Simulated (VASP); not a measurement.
**C: geometry relaxation (part 2 of 2)**

Continued. System: C (2 atoms in the cell). Method: Kohn-Sham DFT of a periodic cell, PBE, VASP PAW PBE potentials, recommended, no spin polarisation (VASP 6.6.1); cutoff 250 eV, 14×14×14 k-mesh, Gaussian smearing of 0.02 eV. The structure derives from an entry of the Crystallography Open Database.

Geometry of the input (Å; fractional positions):
```
0.0000  1.7351  1.7351
1.7351  0.0000  1.7351
1.7351  1.7351  -0.0000
C  0.0000  0.0000  0.0000
C  0.2500  0.2500  0.2500
```

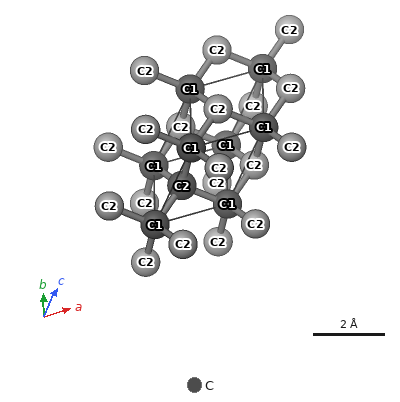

Figure 1. The geometry at step 3, counting from 0 (ball-and-stick view of the cell of the calculation, seen at an oblique angle; neighbours outside the cell are drawn fainter; atoms are numbered from 1 in the order of the input).

Parts of OUTCAR, continued:
```
 -----------------------------------------------------------------------------
  energy-cutoff  :      250.00
  volume of cell :       10.45
      direct lattice vectors                 reciprocal lattice vectors
     0.000000000  1.735097594  1.735097594    -0.288168229  0.288168229  0.288168229
     1.735097594  0.000000000  1.735097594     0.288168229 -0.288168229  0.288168229
     1.735097594  1.735097594  0.000000000     0.288168229  0.288168229 -0.288168229

 POSITION                                       TOTAL-FORCE (eV/Angst)
 -----------------------------------------------------------------------------------
      0.00000      0.00000      0.00000        -0.000000     -0.000000     -0.000000
      0.86755      0.86755      0.86755         0.000000      0.000000      0.000000
 -----------------------------------------------------------------------------------
    total drift:                               -0.000000     -0.000000     -0.000000

  FREE ENERGIE OF THE ION-ELECTRON SYSTEM (eV)
  ---------------------------------------------------
  free  energy   TOTEN  =       -18.1636158296 eV

  energy  without entropy=      -18.1636158296  energy(sigma->0) =      -18.16361583

--------------------------------------- Ionic step        2  -------------------------------------------

 number of electron       7.9999999 magnetization

------------------------ aborting loop because EDIFF is reached ----------------------------------------

  FORCE on cell =-STRESS in cart. coord.  units (eV):
  Direction    XX          YY          ZZ          XY          YZ          ZX
  --------------------------------------------------------------------------------------
  -------------------------------------------------------------------------------------
  Total        1.7326694      1.7326694      1.7326694      0.0000000      0.0000000      0.0000000
  in kB      281.4169485    281.4169485    281.4169485      0.0000000      0.0000000      0.0000000
  external PRESSURE =     281.4169485 kB  Pullay stress =       0.0000000 kB

 VOLUME and BASIS-vectors are now :
 -----------------------------------------------------------------------------
  energy-cutoff  :      250.00
  volume of cell :        9.86
      direct lattice vectors                 reciprocal lattice vectors
     0.000000000  1.702218678  1.702218678    -0.293734293  0.293734293  0.293734293
     1.702218678 -0.000000000  1.702218678     0.293734293 -0.293734293  0.293734293
     1.702218678  1.702218678 -0.000000000     0.293734293  0.293734293 -0.293734293

 POSITION                                       TOTAL-FORCE (eV/Angst)
 -----------------------------------------------------------------------------------
      3.40444      3.40444      3.40444        -0.000000     -0.000000     -0.000000
      0.85111      0.85111      0.85111         0.000000      0.000000      0.000000
 -----------------------------------------------------------------------------------
    total drift:                               -0.000000     -0.000000     -0.000000

  FREE ENERGIE OF THE ION-ELECTRON SYSTEM (eV)
  ---------------------------------------------------
  free  energy   TOTEN  =       -18.1373154434 eV

  energy  without entropy=      -18.1373154434  energy(sigma->0) =      -18.13731544

--------------------------------------- Ionic step        3  -------------------------------------------

 number of electron       7.9999996 magnetization

------------------------ aborting loop because EDIFF is reached ----------------------------------------

  FORCE on cell =-STRESS in cart. coord.  units (eV):
  Direction    XX          YY          ZZ          XY          YZ          ZX
  --------------------------------------------------------------------------------------
  -------------------------------------------------------------------------------------
  Total       -0.0104945     -0.0104945     -0.0104945      0.0000000     -0.0000000      0.0000000
  in kB       -1.6388368     -1.6388368     -1.6388368      0.0000000     -0.0000000      0.0000000
  external PRESSURE =      -1.6388368 kB  Pullay stress =       0.0000000 kB

 VOLUME and BASIS-vectors are now :
 -----------------------------------------------------------------------------
  energy-cutoff  :      250.00
  volume of cell :       10.26
      direct lattice vectors                 reciprocal lattice vectors
     0.000000000  1.724655795  1.724655795    -0.289912921  0.289912921  0.289912921
     1.724655795 -0.000000000  1.724655795     0.289912921 -0.289912921  0.289912921
     1.724655795  1.724655795 -0.000000000     0.289912921  0.289912921 -0.289912921

 POSITION                                       TOTAL-FORCE (eV/Angst)
 -----------------------------------------------------------------------------------
      0.00000      0.00000      0.00000        -0.000000     -0.000000     -0.000000
      0.86233      0.86233      0.86233         0.000000      0.000000      0.000000
 -----------------------------------------------------------------------------------
    total drift:                               -0.000000     -0.000000     -0.000000

  FREE ENERGIE OF THE ION-ELECTRON SYSTEM (eV)
  ---------------------------------------------------
  free  energy   TOTEN  =       -18.1708557337 eV

  energy  without entropy=      -18.1708557337  energy(sigma->0) =      -18.17085573

--------------------------------------- Ionic step        4  -------------------------------------------

 number of electron       7.9999996 magnetization

------------------------ aborting loop because EDIFF is reached ----------------------------------------

  FORCE on cell =-STRESS in cart. coord.  units (eV):
  Direction    XX          YY          ZZ          XY          YZ          ZX
  --------------------------------------------------------------------------------------
  -------------------------------------------------------------------------------------
  Total        0.0052099      0.0052099      0.0052099      0.0000000      0.0000000     -0.0000000
  in kB        0.8138807      0.8138807      0.8138807      0.0000000      0.0000000     -0.0000000
  external PRESSURE =       0.8138807 kB  Pullay stress =       0.0000000 kB

 VOLUME and BASIS-vectors are now :
 -----------------------------------------------------------------------------
  energy-cutoff  :      250.00
  volume of cell :       10.26
      direct lattice vectors                 reciprocal lattice vectors
     0.000000000  1.724446959  1.724446959    -0.289948031  0.289948031  0.289948031
     1.724446959 -0.000000000  1.724446959     0.289948031 -0.289948031  0.289948031
     1.724446959  1.724446959 -0.000000000     0.289948031  0.289948031 -0.289948031

 POSITION                                       TOTAL-FORCE (eV/Angst)
 -----------------------------------------------------------------------------------
      3.44889      3.44889      3.44889        -0.000000      0.000000      0.000000
      0.86222      0.86222      0.86222         0.000000     -0.000000     -0.000000
 -----------------------------------------------------------------------------------
    total drift:                               -0.000000     -0.000000     -0.000000

  FREE ENERGIE OF THE ION-ELECTRON SYSTEM (eV)
  ---------------------------------------------------
  free  energy   TOTEN  =       -18.1708568079 eV

  energy  without entropy=      -18.1708568079  energy(sigma->0) =      -18.17085681

--------------------------------------- Ionic step        5  -------------------------------------------

 number of electron       7.9999996 magnetization

------------------------ aborting loop because EDIFF is reached ----------------------------------------

  FORCE on cell =-STRESS in cart. coord.  units (eV):
  Direction    XX          YY          ZZ          XY          YZ          ZX
  --------------------------------------------------------------------------------------
  -------------------------------------------------------------------------------------
  Total       -0.0089420     -0.0089420     -0.0089420      0.0000000      0.0000000     -0.0000000
  in kB       -1.3964478     -1.3964478     -1.3964478      0.0000000      0.0000000     -0.0000000
  external PRESSURE =      -1.3964478 kB  Pullay stress =       0.0000000 kB

 VOLUME and BASIS-vectors are now :
 -----------------------------------------------------------------------------
  energy-cutoff  :      250.00
  volume of cell :       10.26
      direct lattice vectors                 reciprocal lattice vectors
     0.000000000  1.724634367  1.724634367    -0.289916523  0.289916523  0.289916523
     1.724634367  0.000000000  1.724634367     0.289916523 -0.289916523  0.289916523
     1.724634367  1.724634367 -0.000000000     0.289916523  0.289916523 -0.289916523

 POSITION                                       TOTAL-FORCE (eV/Angst)
 -----------------------------------------------------------------------------------
      0.00000      0.00000      0.00000         0.000000      0.000000      0.000000
      0.86232      0.86232      0.86232        -0.000000     -0.000000     -0.000000
 -----------------------------------------------------------------------------------
    total drift:                               -0.000000     -0.000000     -0.000000

  FREE ENERGIE OF THE ION-ELECTRON SYSTEM (eV)
  ---------------------------------------------------
  free  energy   TOTEN  =       -18.1708561560 eV

  energy  without entropy=      -18.1708561560  energy(sigma->0) =      -18.17085616

--------------------------------------- Ionic step        6  -------------------------------------------

 number of electron       7.9999996 magnetization

 Free energy of the ion-electron system (eV)
  ---------------------------------------------------
  ext. energy  EPLUGINS =         0.00000000
  ---------------------------------------------------
  free energy    TOTEN  =       -18.17085710 eV

  energy without entropy =      -18.17085710  energy(sigma->0) =      -18.17085710

 E-fermi :  11.2814     XC(G=0): -13.7754

 val. band max:       11.1821786142   @ k =   0.0714   0.0000   0.0000
 cond. band min:      15.6851467223   @ k =   0.3571   0.3571   0.0000
 fundamental gap:      4.5029681081
 Fermi energy:        11.2813561289

 k-point     1 :       0.0000    0.0000    0.0000
  band No.  band energies     occupation
      1     -11.7033      2.00000
      2      11.1786      2.00000
      3      11.1786      2.00000
      4      11.1786      2.00000
      5      17.3542      0.00000
      6      17.3542      0.00000
      7      17.3542      0.00000
      8      26.7809      0.00000

 k-point     2 :       0.0714    0.0000    0.0000
  band No.  band energies     occupation
      1     -11.5516      2.00000
      2      10.4621      2.00000
      3      11.1822      2.00000
      4      11.1822      2.00000
      5      17.7353      0.00000
      6      17.7353      0.00000
      7      18.3112      0.00000
      8      26.8696      0.00000

 k-point     3 :       0.1429    0.0000    0.0000
  band No.  band energies     occupation
      1     -11.0974      2.00000
      2       8.2188      2.00000
      3      10.5263      2.00000
      4      10.5263      2.00000
      5      18.6652      0.00000
      6      18.6652      0.00000
      7      19.4245      0.00000
      8      27.1527      0.00000

 k-point     4 :       0.2143    0.0000    0.0000
  band No.  band energies     occupation
      1     -10.3434      2.00000
      2       5.5765      2.00000
      3       9.7888      2.00000
      4       9.7888      2.00000
      5      19.5391      0.00000
      6      19.5391      0.00000
      7      20.2750      0.00000
      8      27.5791      0.00000

 k-point     5 :       0.2857    0.0000    0.0000
  band No.  band energies     occupation
      1      -9.3065      2.00000
      2       2.8714      2.00000
      3       9.1451      2.00000
      4       9.1451      2.00000
      5      20.1331      0.00000
      6      20.1331      0.00000
      7      20.8011      0.00000
      8      27.9809      0.00000

 [... the levels of 18 k-points are left out ...]

 k-point    24 :       0.2857    0.1429    0.0000
  band No.  band energies     occupation
      1      -9.4969      2.00000
      2       4.8749      2.00000
      3       7.7091      2.00000
      4       8.6754      2.00000
      5      17.8340      0.00000
      6      22.6868      0.00000
      7      22.8844      0.00000
      8      24.7227      0.00000

 [... further k-points ...]

------------------------ aborting loop because EDIFF is reached ----------------------------------------

  FORCE on cell =-STRESS in cart. coord.  units (eV):
  Direction    XX          YY          ZZ          XY          YZ          ZX
  --------------------------------------------------------------------------------------
  -------------------------------------------------------------------------------------
  Total       -0.0000337     -0.0000337     -0.0000337      0.0000000      0.0000000      0.0000000
  in kB       -0.0052662     -0.0052662     -0.0052662      0.0000000      0.0000000      0.0000000
  external PRESSURE =      -0.0052662 kB  Pullay stress =       0.0000000 kB

 VOLUME and BASIS-vectors are now :
 -----------------------------------------------------------------------------
  energy-cutoff  :      250.00
  volume of cell :       10.26
      direct lattice vectors                 reciprocal lattice vectors
     0.000000000  1.724515951  1.724515951    -0.289936431  0.289936431  0.289936431
     1.724515951 -0.000000000  1.724515951     0.289936431 -0.289936431  0.289936431
     1.724515951  1.724515951 -0.000000000     0.289936431  0.289936431 -0.289936431

 POSITION                                       TOTAL-FORCE (eV/Angst)
 -----------------------------------------------------------------------------------
      0.00000      1.72452      1.72452         0.000000      0.000000      0.000000
      0.86226      0.86226      0.86226        -0.000000     -0.000000     -0.000000
 -----------------------------------------------------------------------------------
    total drift:                                0.000000      0.000000     -0.000000

  FREE ENERGIE OF THE ION-ELECTRON SYSTEM (eV)
  ---------------------------------------------------
  free  energy   TOTEN  =       -18.1708571015 eV

  energy  without entropy=      -18.1708571015  energy(sigma->0) =      -18.17085710

 reached required accuracy - stopping structural energy minimisation
```

CONTCAR:
```
C
   1.00000000000000
     0.0000000000000000    1.7245159514778012    1.7245159514778012
     1.7245159514778012   -0.0000000000000000    1.7245159514778012
     1.7245159514778012    1.7245159514778012   -0.0000000000000000
  C
     2
Direct
     1.0000000000000000    0.0000000000000000    0.0000000000000000
     0.2500000000000000    0.2500000000000000    0.2500000000000000

  0.00000000E+00  0.00000000E+00  0.00000000E+00
  0.00000000E+00  0.00000000E+00  0.00000000E+00
```

Trajectory as extended XYZ (Å, eV, eV/Å), 6 frames, from step=0 to step=5:
```
2
Lattice="0.0000 1.7351 1.7351 1.7351 0.0000 1.7351 1.7351 1.7351 0.0000" Properties=species:S:1:pos:R:3:forces:R:3 step=0 energy=-18.16362
C     0.0000    0.0000    0.0000    0.0000   0.0000   0.0000
C     0.8675    0.8675    0.8675    0.0000   0.0000   0.0000
2
Lattice="0.0000 1.7022 1.7022 1.7022 -0.0000 1.7022 1.7022 1.7022 -0.0000" Properties=species:S:1:pos:R:3:forces:R:3 step=1 energy=-18.13732
C     3.4044    3.4044    3.4044    0.0000   0.0000   0.0000
C     0.8511    0.8511    0.8511    0.0000   0.0000   0.0000
2
Lattice="0.0000 1.7247 1.7247 1.7247 -0.0000 1.7247 1.7247 1.7247 -0.0000" Properties=species:S:1:pos:R:3:forces:R:3 step=2 energy=-18.17086
C     0.0000    0.0000    0.0000    0.0000   0.0000   0.0000
C     0.8623    0.8623    0.8623    0.0000   0.0000   0.0000
2
Lattice="0.0000 1.7244 1.7244 1.7244 -0.0000 1.7244 1.7244 1.7244 -0.0000" Properties=species:S:1:pos:R:3:forces:R:3 step=3 energy=-18.17086
C     3.4489    3.4489    3.4489    0.0000   0.0000   0.0000
C     0.8622    0.8622    0.8622    0.0000   0.0000   0.0000
2
Lattice="0.0000 1.7246 1.7246 1.7246 0.0000 1.7246 1.7246 1.7246 -0.0000" Properties=species:S:1:pos:R:3:forces:R:3 step=4 energy=-18.17086
C     0.0000    0.0000    0.0000    0.0000   0.0000   0.0000
C     0.8623    0.8623    0.8623    0.0000   0.0000   0.0000
2
Lattice="0.0000 1.7245 1.7245 1.7245 -0.0000 1.7245 1.7245 1.7245 -0.0000" Properties=species:S:1:pos:R:3:forces:R:3 step=5 energy=-18.17086
C     0.0000    1.7245    1.7245    0.0000   0.0000   0.0000
C     0.8623    0.8623    0.8623    0.0000   0.0000   0.0000
```

Results in brief:

- outcome: converged
- space group (tolerance 0.01 Å): Fd-3m (227)
- electrons treated: 8
- free energy: −18.1709 eV
- Fermi energy: 11.281 eV
- gap on the k-point mesh: 4.50 eV
- pressure: 0.00 GPa
- final volume: 10.26 Å³
- largest force (length of the vector) at the end: under 0.001 eV/Å
- final cell: a = 2.439 Å, b = 2.439 Å, c = 2.439 Å, α = 60.00°, β = 60.00°, γ = 60.00°
- hardware: 1 thread of Intel Xeon @ 2.50GHz (Skylake/Cascade Lake), 64 GiB of memory available, shared host
- wall time: 8.7 s
- peak memory: 0.11 GiB

A closer look at the VASP input:

A setting needs another look in the VASP run above. ENCUT = 250 eV lies below the default cutoff (ENMAX) of the C potential. An incomplete basis shows most in the stress, where it acts as a false pressure (Pulay stress), and so also in a relaxed cell. The usual choice for stresses is about 1.3 times the largest ENMAX.

The run was repeated with this line in the INCAR, all else as before:

```
ENCUT = 520
```

|  | first run | second run |
| --- | --- | --- |
| relaxed volume per atom (Å³) | 5.13 | 5.70 |
| relaxed length of the first cell vector (Å) | 2.439 | 2.527 |
| gap on the k mesh (eV) | 4.50 | 4.12 |

With the change the relaxed volume per atom grows by 0.57 Å³ (11 %) and the gap falls by 0.38 eV. As far as this setting goes, the second run's values are the better ones. The other settings and the input cell are as before, and weren't tested.

Both runs used VASP 6.6.1, the later one in a build with local bug fixes that don't change this comparison. The second took 20 s on one core of an Intel Xeon 6975P-C, on a shared host.

The run was started with:

```sh
cat potpaw_PBE.64/C/POTCAR > POTCAR
mpirun -np 1 vasp_std > vasp.out
```
